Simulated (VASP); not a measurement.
Run report: Cd$_{4}$TeO$_{3}$, geometry relaxation (part 4 of 4)

The same run, continued: Cd$_{4}$TeO$_{3}$ (8 atoms in the cell); Kohn-Sham DFT of a periodic cell, PBE, VASP PAW PBE potentials, recommended, no spin polarisation (VASP 6.6.1); cutoff 520 eV, 4×4×4 k-mesh, Gaussian smearing of 0.15 eV. The structure was built on a prototype by a generator; it need not be a known phase.

Geometry of the input (Å; fractional positions):
```
5.4846  -0.0151  -0.0488
-0.0151  5.5363  0.0178
-0.0488  0.0178  5.5772
Cd 0.7149  0.7047  0.2806
Cd 0.2936  0.7215  0.7240
Cd 0.2869  0.2841  0.2814
Cd 0.7050  0.2847  0.6951
Te 0.9892  0.0031  0.0004
O  0.5085  0.9987  0.5018
O  0.0079  0.5028  0.5136
O  0.4965  0.5049  0.9989
```

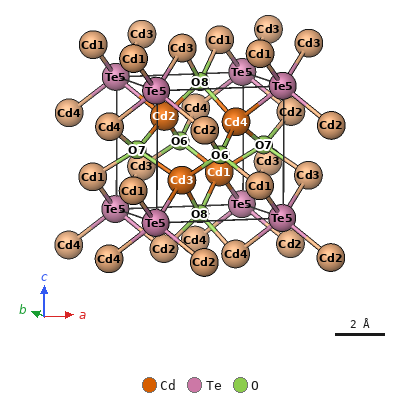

**Figure 1.** The geometry at step 12, counting from 0 (ball-and-stick view of the cell of the calculation, seen slightly off an axis; neighbours outside the cell are drawn fainter; atoms are numbered from 1 in the order of the input).

### Trajectory as extended XYZ, continued
```
8
Lattice="5.4757 0.0091 0.0133 0.0095 5.5054 -0.0237 0.0146 -0.0242 5.5118" Properties=species:S:1:pos:R:3:forces:R:3 step=8 energy=-26.76059
Cd    3.9510    3.8997    1.5577   -0.0380   0.0115   0.0296
Cd    1.5928    3.9620    3.9578   -0.0023  -0.0438  -0.0147
Cd    1.5709    1.5539    1.5573    0.0093  -0.0032  -0.0065
Cd    3.9224    1.5653    3.9047    0.0237  -0.0011   0.0268
Te    5.4261    0.0333    0.0198    0.0430   0.0240  -0.0175
O     2.7558    5.4917    2.7212    0.0033  -0.0050   0.0141
O     0.0353    2.7536    2.7584   -0.0194  -0.0165  -0.0078
O     2.7572    2.7259    5.5055   -0.0196   0.0341  -0.0241
8
Lattice="5.4885 0.0024 0.0175 0.0028 5.5015 -0.0264 0.0190 -0.0269 5.5044" Properties=species:S:1:pos:R:3:forces:R:3 step=9 energy=-26.76039
Cd    3.9559    3.8942    1.5596   -0.0494   0.0099   0.0299
Cd    1.5922    3.9505    3.9518    0.0063  -0.0632  -0.0428
Cd    1.5849    1.5516    1.5598   -0.0718  -0.0280  -0.0461
Cd    3.9345    1.5554    3.9046    0.0456   0.0072   0.0539
Te    5.4413    0.0179    0.0200    0.0504   0.1282   0.0208
O     2.7523   -0.0121    2.7474    0.0084  -0.0412  -0.0061
O     0.0273    2.7510    2.7470    0.0140  -0.0269   0.0039
O     2.7621    2.7221    5.4952   -0.0036   0.0140  -0.0134
8
Lattice="5.4808 0.0064 0.0150 0.0068 5.5038 -0.0248 0.0164 -0.0253 5.5089" Properties=species:S:1:pos:R:3:forces:R:3 step=10 energy=-26.76091
Cd    3.9530    3.8975    1.5585   -0.0430   0.0160   0.0326
Cd    1.5926    3.9574    3.9554   -0.0090  -0.0607  -0.0270
Cd    1.5765    1.5530    1.5583   -0.0089  -0.0087  -0.0197
Cd    3.9273    1.5613    3.9046    0.0326   0.0011   0.0408
Te    5.4322    0.0272    0.0199    0.0473   0.0601  -0.0018
O     2.7555    5.4908    2.7212    0.0032  -0.0181   0.0038
O     0.0321    2.7526    2.7538   -0.0073  -0.0172  -0.0077
O     2.7592    2.7244    5.5013   -0.0150   0.0276  -0.0211
8
Lattice="5.4887 0.0022 0.0104 0.0027 5.5024 -0.0293 0.0118 -0.0298 5.5047" Properties=species:S:1:pos:R:3:forces:R:3 step=11 energy=-26.76218
Cd    3.9507    3.8948    1.5546   -0.0046   0.0346  -0.0080
Cd    1.5868    3.9450    3.9457   -0.0027  -0.0148  -0.0242
Cd    1.5805    1.5501    1.5548   -0.0257   0.0024  -0.0123
Cd    3.9319    1.5539    3.9016    0.0200   0.0165   0.0317
Te    5.4450    0.0240    0.0134    0.0169   0.0154   0.0121
O     2.7522    5.4863    2.7144   -0.0015  -0.0297   0.0064
O     0.0242    2.7485    2.7461   -0.0007  -0.0241  -0.0025
O     2.7542    2.7211    5.4894   -0.0018  -0.0002  -0.0033
8
Lattice="5.4908 0.0012 0.0092 0.0016 5.5020 -0.0304 0.0106 -0.0310 5.5037" Properties=species:S:1:pos:R:3:forces:R:3 step=12 energy=-26.76228
Cd    3.9501    3.8940    1.5536   -0.0001   0.0451  -0.0093
Cd    1.5853    3.9418    3.9432   -0.0072  -0.0137  -0.0265
Cd    1.5815    1.5493    1.5539   -0.0253   0.0053  -0.0113
Cd    3.9331    1.5520    3.9008    0.0239   0.0218   0.0305
Te    5.4483    0.0232    0.0117    0.0079   0.0033   0.0162
O     2.7513    5.4852    2.7126   -0.0028  -0.0317   0.0041
O     0.0221    2.7474    2.7441    0.0028  -0.0257  -0.0028
O     2.7529    2.7203    5.4862    0.0009  -0.0044  -0.0008
8
Lattice="5.4950 -0.0010 0.0067 -0.0005 5.5012 -0.0328 0.0082 -0.0334 5.5015" Properties=species:S:1:pos:R:3:forces:R:3 step=13 energy=-26.76225
Cd    3.9489    3.8926    1.5516    0.0158   0.0618  -0.0260
Cd    1.5822    3.9353    3.9382   -0.0129  -0.0034  -0.0271
Cd    1.5835    1.5478    1.5521   -0.0265   0.0128  -0.0036
Cd    3.9355    1.5481    3.8992    0.0228   0.0263   0.0243
Te    5.4549    0.0216    0.0083   -0.0112  -0.0204   0.0257
O     2.7496    5.4828    2.7091   -0.0040  -0.0372   0.0051
O     0.0179    2.7453    2.7401    0.0085  -0.0255  -0.0050
O     2.7503    2.7185    5.4800    0.0075  -0.0143   0.0066
8
Lattice="5.4920 0.0005 0.0084 0.0010 5.5017 -0.0311 0.0099 -0.0317 5.5030" Properties=species:S:1:pos:R:3:forces:R:3 step=14 energy=-26.76231
Cd    3.9498    3.8936    1.5530   -0.0033   0.0541  -0.0084
Cd    1.5844    3.9399    3.9417   -0.0126  -0.0231  -0.0304
Cd    1.5821    1.5489    1.5534   -0.0171   0.0093  -0.0099
Cd    3.9338    1.5509    3.9003    0.0314   0.0213   0.0372
Te    5.4502    0.0227    0.0107    0.0017   0.0011   0.0146
O     2.7508    5.4845    2.7116   -0.0042  -0.0316   0.0017
O     0.0209    2.7468    2.7429    0.0025  -0.0255  -0.0053
O     2.7521    2.7197    5.4844    0.0016  -0.0054   0.0005
8
Lattice="5.4929 -0.0020 0.0118 -0.0015 5.4985 -0.0292 0.0133 -0.0298 5.4991" Properties=species:S:1:pos:R:3:forces:R:3 step=15 energy=-26.76301
Cd    3.9473    3.8960    1.5570    0.0056   0.0145  -0.0122
Cd    1.5832    3.9325    3.9374   -0.0205   0.0081  -0.0108
Cd    1.5833    1.5486    1.5530   -0.0118   0.0009   0.0096
Cd    3.9406    1.5508    3.9060   -0.0147   0.0017  -0.0060
Te    5.4538    0.0208    0.0142    0.0171  -0.0222   0.0074
O     2.7496    5.4789    2.7144    0.0026   0.0005   0.0135
O     0.0196    2.7433    2.7396    0.0071  -0.0049  -0.0118
O     2.7536    2.7204    5.4813    0.0146   0.0015   0.0103
```

### Key numbers

```csv
quantity,value
outcome,converged
space group (tolerance 0.01 Å),P1 (1)
electrons treated,72
free energy,−26.7630 eV
gap on the k-point mesh,none (metallic)
pressure,0.04 GPa
final volume,166.08 Å³
largest force (length of the vector) at the end,0.029 eV/Å
final cell,"a = 5.493 Å, b = 5.499 Å, c = 5.499 Å, α = 90.62°, β = 89.74°, γ = 90.04°"
wall time,2.9 min (CPU time 5.8 min)
peak memory,0.28 GiB
```

Hardware used: 2 MPI ranks of Intel Xeon 6975P-C (Granite Rapids). The host was shared with other jobs.

A closer look at the VASP input:

The output of the VASP run above holds a warning:

```
You have a (more or less) 'small supercell' and for smaller cells
it is recommended to use the reciprocal-space projection scheme!
The real-space optimization is not efficient for small cells and it
is also less accurate ...
Therefore, set LREAL=.FALSE. in the INCAR file.
```

LREAL = Auto evaluates the projectors on a real-space grid. That approximation is meant to save time in large cells, and LREAL = .FALSE. avoids its error.

The run was repeated with this line in the INCAR, and nothing else changed:

```
LREAL = .FALSE.
```

The warning no longer appears.

|  | first run | second run |
| --- | --- | --- |
| energy per atom, σ → 0 (eV) | -3.3450 | -3.3450 |
| relaxed volume per atom (Å³) | 20.76 | 20.78 |
| relaxed length of the first cell vector (Å) | 5.493 | 5.501 |
| relaxed length of the second cell vector (Å) | 5.499 | 5.499 |
| relaxed length of the third cell vector (Å) | 5.499 | 5.497 |

Here the values hardly move, which could only be known by checking.

Both runs used VASP 6.6.1, the later one in a build with local bug fixes that don't change this comparison. The second took 9.5 min on one core of an Intel Xeon 6975P-C, on a shared host.

The run was launched with:

```sh
cat potpaw_PBE.64/Cd/POTCAR potpaw_PBE.64/Te/POTCAR potpaw_PBE.64/O/POTCAR > POTCAR
mpirun -np 2 vasp_std > vasp.out
```
